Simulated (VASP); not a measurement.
# Zone-centre spectra of BN, part 6 of 6

Aim: the Raman spectrum of BN from finite differences. The cell has space group P6_3/mmc. The start is a cell from a database of measured crystal structures.

VASP 6.6.1, plane waves and PAW; the level of theory is named at each step.

So far. Step 10 (Dielectric tensor along a mode, mode (cm-1) 52.87 …): The two moves along the mode at 53 cm⁻¹ give the same tensor, so the mode is Raman silent. The relaxed cell has a = 2.513, c = 7.670 Å (conventional setting).

The database entry behind the starting cell differs from later determinations by our own check (about 0.3 % short, minor phase), so it need not match the best structure at ambient conditions.

## (11) Dielectric tensor along a mode, mode (cm-1) 19.33, amplitude 0.05

Level of this step: PBE, displaced atoms; plane waves and PAW (N, B) (VASP).

The same response, for the next move.

Contents of INCAR:

```
SYSTEM = BN
PREC = Accurate
ENCUT = 520
EDIFF = 1E-08
NELM = 100
ISMEAR = 0
SIGMA = 0.01
LREAL = .FALSE.
ALGO = Normal
GGA = PE
NBANDS = 14
LWAVE = .FALSE.
LCHARG = .FALSE.
KPAR = 2
LEPSILON = .TRUE.
```

Contents of POSCAR:

```
BN
1.0
    2.5127266371      0.0000000000      0.0000000000
   -1.2563633186      2.1760851006      0.0000000000
    0.0000000000      0.0000000000      7.6695127631
N B
2 2
Direct
    0.6676224424      0.3365114477      0.2500000000
    0.3323775576      0.6634885523      0.7500000000
    0.6657107254      0.3301546687      0.7500000000
    0.3342892746      0.6698453313      0.2500000000
```

Contents of KPOINTS:

```
Automatic mesh
0
Gamma
10 10 3
0 0 0
```

The projector-augmented-wave data sets are N and B (PBE family, release 64).

On the command line:

```bash
mpirun -np 2 vasp_std
```

Output:

```text
[... set-up lines as in an earlier step ...]
 entering main loop
       N       E                     dE             d eps       ncg     rms          rms(c)
DAV:   1     0.615784326671E+02    0.61578E+02   -0.79200E+03  2928   0.103E+03
DAV:   2    -0.342834297018E+02   -0.95862E+02   -0.86282E+02  4064   0.235E+02
DAV:   3    -0.388086098710E+02   -0.45252E+01   -0.44943E+01  3818   0.534E+01
DAV:   4    -0.388544411393E+02   -0.45831E-01   -0.45812E-01  3470   0.591E+00
[...]
DAV:  13    -0.351967410779E+02   -0.23560E-06   -0.15324E-06  3824   0.982E-03    0.104E-03
DAV:  14    -0.351967412045E+02   -0.12658E-06   -0.21590E-07  3062   0.369E-03    0.366E-04
DAV:  15    -0.351967412028E+02    0.16771E-08   -0.24907E-09  3028   0.486E-04
   1 F= -.35196741E+02 E0= -.35196741E+02  d E =-.573916E-66
 Linear response reoptimize wavefunctions to high precision
DAV:   1    -0.351967412001E+02    0.27401E-08   -0.93738E-10  2338   0.275E-04
DAV:   2    -0.351967412000E+02    0.17280E-10   -0.90513E-11  1816   0.107E-04
 Linear response G [H, r] |phi>, progress :
  Direction:   1
[...]
RMM:   9    -0.406772853099E+00   -0.26018E-05    0.26525E-07  4890   0.386E-04    0.445E-05
RMM:  10    -0.406773947306E+00   -0.10942E-05    0.32633E-07  4591   0.132E-04    0.821E-06
 change of polarisation eV/A/(eV/A) component  2 :     0.000     0.762    -0.003
 dielectric tensor                  component  2 :     0.000     4.290    -0.011
 Linear response to external field, progress :
  Direction:   3
       N       E                     dE             d eps       ncg     rms          rms(c)
RMM:   1    -0.180197931528E+00   -0.18020E+00   -0.32398E-01  5764   0.226E+00
RMM:   2    -0.182881003677E+00   -0.26831E-02   -0.27064E-03  4828   0.385E-01    0.672E-01
RMM:   3    -0.149520266492E+00    0.33361E-01   -0.28034E-02  4392   0.976E-01    0.330E-01
RMM:   4    -0.150396751379E+00   -0.87648E-03   -0.24994E-02  4668   0.910E-01    0.114E-01
[...]
RMM:   9    -0.157533668447E+00    0.57813E-05   -0.33263E-08  5063   0.104E-03    0.563E-05
RMM:  10    -0.157533096446E+00    0.57200E-06   -0.19442E-09  4652   0.149E-04    0.266E-05
RMM:  11    -0.157533484919E+00   -0.38847E-06   -0.37274E-10  3782   0.772E-05    0.374E-06
 change of polarisation eV/A/(eV/A) component  3 :     0.003    -0.003     0.277
 dielectric tensor                  component  3 :     0.011    -0.011     2.194
 Born effective charges drift removed
```

Run time: 3.8 min. Hardware: 2 MPI ranks of AMD EPYC 7R13 (Zen 3), shared host; peak memory 0.53 GiB.

Parts of OUTCAR (step 11):

```text
  Total        0.0111208      0.0103928      0.0707269     -0.0000681      0.0000000      0.0000000
  in kB        0.4248732      0.3970564      2.7021288     -0.0025999      0.0000000      0.0000000
  external PRESSURE =       1.1746862 kB  Pullay stress =       0.0000000 kB

 POSITION                                       TOTAL-FORCE (eV/Angst)
 -----------------------------------------------------------------------------------
      1.25477      0.73228      1.91738         0.000018     -0.000082      0.000000
      0.00159      1.44381      5.75213        -0.000018      0.000082      0.000000
      1.25795      0.71844      5.75213        -0.000027      0.000134      0.000000
     -0.00159      1.45764      1.91738         0.000027     -0.000134      0.000000
 -----------------------------------------------------------------------------------
    total drift:                               -0.000000      0.000000     -0.000000

 MACROSCOPIC STATIC DIELECTRIC TENSOR (including local field effects in DFT)
 ------------------------------------------------------
           4.289397     0.000032     0.000000
           0.000032     4.289679     0.000000
           0.000000     0.000000     2.194423
 ------------------------------------------------------

[... 2 parts as in an earlier step ...]
```

## (12) Dielectric tensor along a mode, mode (cm-1) 19.33, amplitude -0.05

The same response, for the next move.

INCAR is that of step 11.

Contents of POSCAR:

```
BN
1.0
    2.5127266371      0.0000000000      0.0000000000
   -1.2563633186      2.1760851006      0.0000000000
    0.0000000000      0.0000000000      7.6695127631
N B
2 2
Direct
    0.6657108910      0.3301552189      0.2500000000
    0.3342891090      0.6698447811      0.7500000000
    0.6676226080      0.3365119979      0.7500000000
    0.3323773920      0.6634880021      0.2500000000
```

KPOINTS is that of step 11.

On the command line:

```bash
mpirun -np 2 vasp_std
```

Output:

```text
[... set-up lines as in an earlier step ...]
 entering main loop
       N       E                     dE             d eps       ncg     rms          rms(c)
DAV:   1     0.616101579759E+02    0.61610E+02   -0.79201E+03  2928   0.103E+03
DAV:   2    -0.342828071197E+02   -0.95893E+02   -0.86325E+02  4082   0.235E+02
DAV:   3    -0.388085514438E+02   -0.45257E+01   -0.44947E+01  3794   0.534E+01
DAV:   4    -0.388544378479E+02   -0.45886E-01   -0.45869E-01  3476   0.591E+00
[...]
DAV:  13    -0.351967410603E+02   -0.23709E-06   -0.15430E-06  3800   0.986E-03    0.105E-03
DAV:  14    -0.351967411868E+02   -0.12650E-06   -0.21647E-07  3056   0.369E-03    0.367E-04
DAV:  15    -0.351967411852E+02    0.16155E-08   -0.25438E-09  3034   0.491E-04
   1 F= -.35196741E+02 E0= -.35196741E+02  d E =-.428070E-67
 Linear response reoptimize wavefunctions to high precision
DAV:   1    -0.351967411825E+02    0.27544E-08   -0.94657E-10  2332   0.277E-04
DAV:   2    -0.351967411825E+02   -0.16371E-10   -0.92146E-11  1810   0.108E-04
 Linear response G [H, r] |phi>, progress :
  Direction:   1
[...]
RMM:   9    -0.406729693211E+00   -0.25269E-05    0.24322E-07  4873   0.386E-04    0.432E-05
RMM:  10    -0.406730816015E+00   -0.11228E-05    0.34664E-07  4598   0.132E-04    0.805E-06
 change of polarisation eV/A/(eV/A) component  2 :    -0.000     0.762    -0.003
 dielectric tensor                  component  2 :    -0.000     4.289    -0.011
 Linear response to external field, progress :
  Direction:   3
       N       E                     dE             d eps       ncg     rms          rms(c)
RMM:   1    -0.180197931052E+00   -0.18020E+00   -0.32398E-01  5763   0.226E+00
RMM:   2    -0.182880982488E+00   -0.26831E-02   -0.27078E-03  4829   0.385E-01    0.672E-01
RMM:   3    -0.149520903130E+00    0.33360E-01   -0.28037E-02  4385   0.976E-01    0.330E-01
RMM:   4    -0.150393450594E+00   -0.87255E-03   -0.24956E-02  4674   0.910E-01    0.114E-01
[...]
RMM:   9    -0.157533637978E+00    0.57251E-05   -0.33729E-08  5070   0.104E-03    0.564E-05
RMM:  10    -0.157533055571E+00    0.58241E-06   -0.20018E-09  4656   0.151E-04    0.266E-05
RMM:  11    -0.157533495344E+00   -0.43977E-06   -0.41533E-10  3808   0.784E-05    0.369E-06
 change of polarisation eV/A/(eV/A) component  3 :     0.003    -0.003     0.277
 dielectric tensor                  component  3 :     0.011    -0.011     2.194
 Born effective charges drift removed
```

Run time: 4 min. Hardware: 2 MPI ranks; peak memory 0.53 GiB.

OUTCAR, selected parts (step 12):

```text
  Total        0.0104485      0.0110831      0.0707357      0.0000850      0.0000000      0.0000000
  in kB        0.3991872      0.4234315      2.7024682      0.0032459      0.0000000      0.0000000
  external PRESSURE =       1.1750290 kB  Pullay stress =       0.0000000 kB

 POSITION                                       TOTAL-FORCE (eV/Angst)
 -----------------------------------------------------------------------------------
      1.25795      0.71845      1.91738        -0.000022      0.000085      0.000000
     -0.00159      1.45764      5.75213         0.000022     -0.000085     -0.000000
      1.25477      0.73228      5.75213         0.000029     -0.000131      0.000000
      0.00159      1.44381      1.91738        -0.000029      0.000131     -0.000000
 -----------------------------------------------------------------------------------
    total drift:                               -0.000000      0.000000     -0.000000

 MACROSCOPIC STATIC DIELECTRIC TENSOR (including local field effects in DFT)
 ------------------------------------------------------
           4.289680    -0.000032     0.000000
          -0.000033     4.289397     0.000000
           0.000000     0.000000     2.194423
 ------------------------------------------------------

[... 2 parts as in an earlier step ...]
```

Between the two moves along the mode at 19 cm⁻¹ the tensors differ most in xx: forward less backward gives -0.0003.

## (13) Summary

This step: Raman activities from finite differences of the dielectric tensor, PBE; plane waves and PAW (VASP 6.6.1).

No new run; the numbers come from the runs before.

Lines of the Raman spectrum (strongest = 100):

| position (cm⁻¹) | lines merged | powder activity 45 a^2 + 7 b^2, relative |
| --- | --- | --- |
| 19 | 2 | 0.0 |
| 53 | 1 | 0.0 |
| 770 | 1 | 0.0 |
| 801 | 1 | 0.0 |
| 1341 | 2 | 0.0 |
| 1342 | 2 | 100 |

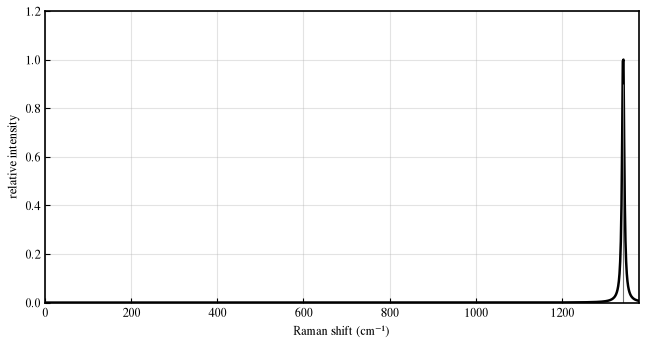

The Raman spectrum, broadened with Lorentzians of width 6 cm⁻¹; bars mark the lines.

Off resonance, transverse modes; infrared-active modes of a centrosymmetric cell are Raman-silent by symmetry and weren't displaced. Raman, by row:

| frequency (cm⁻¹) | mean derivative a (Å²/amu^0.5) | anisotropy b² (Å^4/amu) | activity (Å^4/amu) | infrared strength (e²/amu) |
| --- | --- | --- | --- | --- |
| 1342 | -0.001513 | 49.6 | 347.2 | 0 |
| 1342 | -0.001513 | 49.6 | 347.2 | 0 |
| 1341 | 0 | 0 | 0 | 2.408 |
| 1341 | 0 | 0 | 0 | 2.408 |
| 801.4 | 0 | 0 | 0 | 0 |
| 769.8 | 0 | 0 | 0 | 0.09924 |
| 52.87 | 2.22e-5 | 1.11e-9 | 3.01e-8 | 0 |
| 19.33 | -1.11e-5 | 2.80e-4 | 0.001962 | 0 |
| 19.33 | -1.11e-5 | 2.80e-4 | 0.001962 | 0 |

## (14) Results

```json
{
  "Raman lines above 2 % of the strongest": "1342 cm⁻¹"
}
```

What this shows: With degenerate and close partners summed, the strongest Raman line lies at 1342 cm⁻¹. Summed alike, the strongest infrared line lies at 1341 cm⁻¹. No mode is both Raman and infrared active. Activities are off resonance and without the thermal factor, and their mesh wasn't tested for convergence. Not tabulated here, as repeats of values shown or as unfit to read for their mesh, reference level or band range: gaps (relaxation).

Computed beside measured:

| quantity | measured | PBE |
| --- | --- | --- |
| lattice constant a (Å) | 2.5069 | 2.513 (+0.2 %) |
| lattice constant c (Å) | 6.6706 | 7.670 (+15.0 %) |
| Raman mode, E2g interlayer shear … (cm⁻¹) | 51.78 | 19 (-62.7 %) |
| Raman mode, E2g intralayer … (cm⁻¹) | 1365.46 | 1342 (-1.7 %) |

Measured values from arxiv:2307.07533 (2023) and arxiv:2412.17195 (2024).

How well it matches: The lattice constant a is off by +0.2 %: good agreement. The lattice constant c is off by +15.0 %: a clear miss. The Raman mode is off by -62.7 %: a clear miss. The Raman mode is off by -1.7 %: good agreement. The grades are ours: good and fair within 0.7 and 1.5 % for the lattice constant a, 0.8 and 2 % for the lattice constant c and 3 and 7 % for the Raman mode. Zero-point motion and thermal expansion (measured at up to 300 K) are not in the computed lattice constants and Raman mode.

## Correction: too low a cutoff for a relaxation of the cell

The run discussed here is from an earlier part, so its input isn't shown above.

The cell relaxation of BN at PBE with a starting volume of 9.92 Å³ an atom has ENCUT = 520 eV. The stress converges more slowly with the cutoff than energy differences do. VASP takes it at a fixed set of plane waves, and what an incomplete set leaves out, the Pulay stress, makes the pressure too low and a relaxed cell too small. VASP doesn't warn of that. A relaxation also keeps the plane waves of its starting cell, so it has to be started again from its end until the cell no longer changes.

Below, "first run" is the cell relaxation of BN at PBE with a starting volume of 9.92 Å³ an atom, whose input and log are not printed here. The reruns start where that run ended, with tighter thresholds, first at the same cutoff and then with the cutoff raised. Each is started again from its own end until its cell changes by under 0.1 %. Changes from the first run's INCAR to the rerun's:

```diff
-ENCUT = 520
+ENCUT = 1200
-EDIFF = 1E-08
+EDIFF = 1E-09
-KPAR = 2
+KPAR = 8
-NSW = 60
+NSW = 80
-EDIFFG = -0.001
+EDIFFG = -5E-04
+NELMIN = 8
```

KPAR sets how the ranks divide the work, and VASP may round the number of bands up to suit it. Started by `mpirun -np 8 vasp_std`, the last run ends with:

```text
DAV:  15    -0.352215403720E+02   -0.63180E-08   -0.86640E-09  2106   0.118E-03    0.252E-04
DAV:  16    -0.352215403751E+02   -0.30591E-08   -0.85765E-10  1446   0.306E-04    0.234E-05
DAV:  17    -0.352215403759E+02   -0.85197E-09   -0.26795E-10  1314   0.162E-04
   1 F= -.35221540E+02 E0= -.35221540E+02  d E =-.352215E+02
 curvature:   0.00 expect dE= 0.000E+00 dE for cont linesearch  0.000E+00
 trial: gam= 0.00000 g(F)=  0.413E-47 g(S)=  0.297E-07 ort = 0.000E+00 (trialstep = 0.100E+01)
 search vector abs. value=  0.298E-07
 reached required accuracy - stopping structural energy minimisation
```

The runs side by side (lattice constants are those of the conventional cell):

| run | EDIFF (eV) | EDIFFG | ENCUT (eV) | largest stress left (GPa) | volume (Å³/atom) | lattice constant a (Å) | lattice constant c (Å) | wall time |
| --- | --- | --- | --- | --- | --- | --- | --- | --- |
| first run | 1e-08 | -0.001 | 520 | 0.014 | 10.484 | 2.513 | 7.670 | 3.2 min on 2 ranks |
| the same again | 1e-08 | -0.001 | 520 | 0.014 | 10.484 | 2.513 | 7.670 | 2.1 min on 2 ranks |
| test | 1e-09 | -0.0005 | 520 | 0.002 | 11.066 | 2.513 | 8.095 | 6.2 min on 4 ranks, 5 runs |
| test | 1e-09 | -0.0005 | 730 | 0.007 | 10.862 | 2.513 | 7.947 | 5.4 min on 4 ranks, 3 runs |
| test | 1e-09 | -0.0005 | 940 | 0.003 | 11.572 | 2.513 | 8.463 | 8.1 min on 8 ranks, 3 runs |
| rerun | 1e-09 | -0.0005 | 1200 | 0.004 | 11.561 | 2.513 | 8.455 | 6.9 min on 8 ranks, 2 runs |

The last two rows agree within 0.008 Å and 0.011 Å³/atom, so the tabulated values have converged to about that. The first run was on 2 MPI ranks of AMD EPYC 7R13 (Zen 3), shared host. The later ones used another build of VASP 6.6.1, on AMD EPYC (Zen 3 and Zen 4) in virtual machines on shared hosts, so their times compare only roughly.

The volume goes from 10.484 to 11.561 Å³/atom (+10.3 %) and the lattice constant c goes from 7.670 to 8.455 Å (+10.2 %). The tighter thresholds and fresh starts alone take the lattice constant c to 8.095 Å, and the higher cutoff from there to 8.455 Å. These values replace that run's, also where it is compared with anything else. Any other relaxation in this study with the same settings may be off in the same way. Other numbers and conclusions above that rest on the first settings weren't redone in this section, and may shift too. Plain PBE lacks the dispersion that binds these layers, so converging the run only takes c further from the measured value.

[Lines on the potential files, build, host, timing and source positions are cut from VASP's logs without a mark.]

[Logs are printed without paths, hosts, clocks, repeated set-up lines and the standing remarks that a program may print on its own settings, such as how far it seeks lower states.]

[Hosts, paths, dates, database ids (printed as entryN), source tags and the programs' standing remarks are cut or masked in the printed files.]
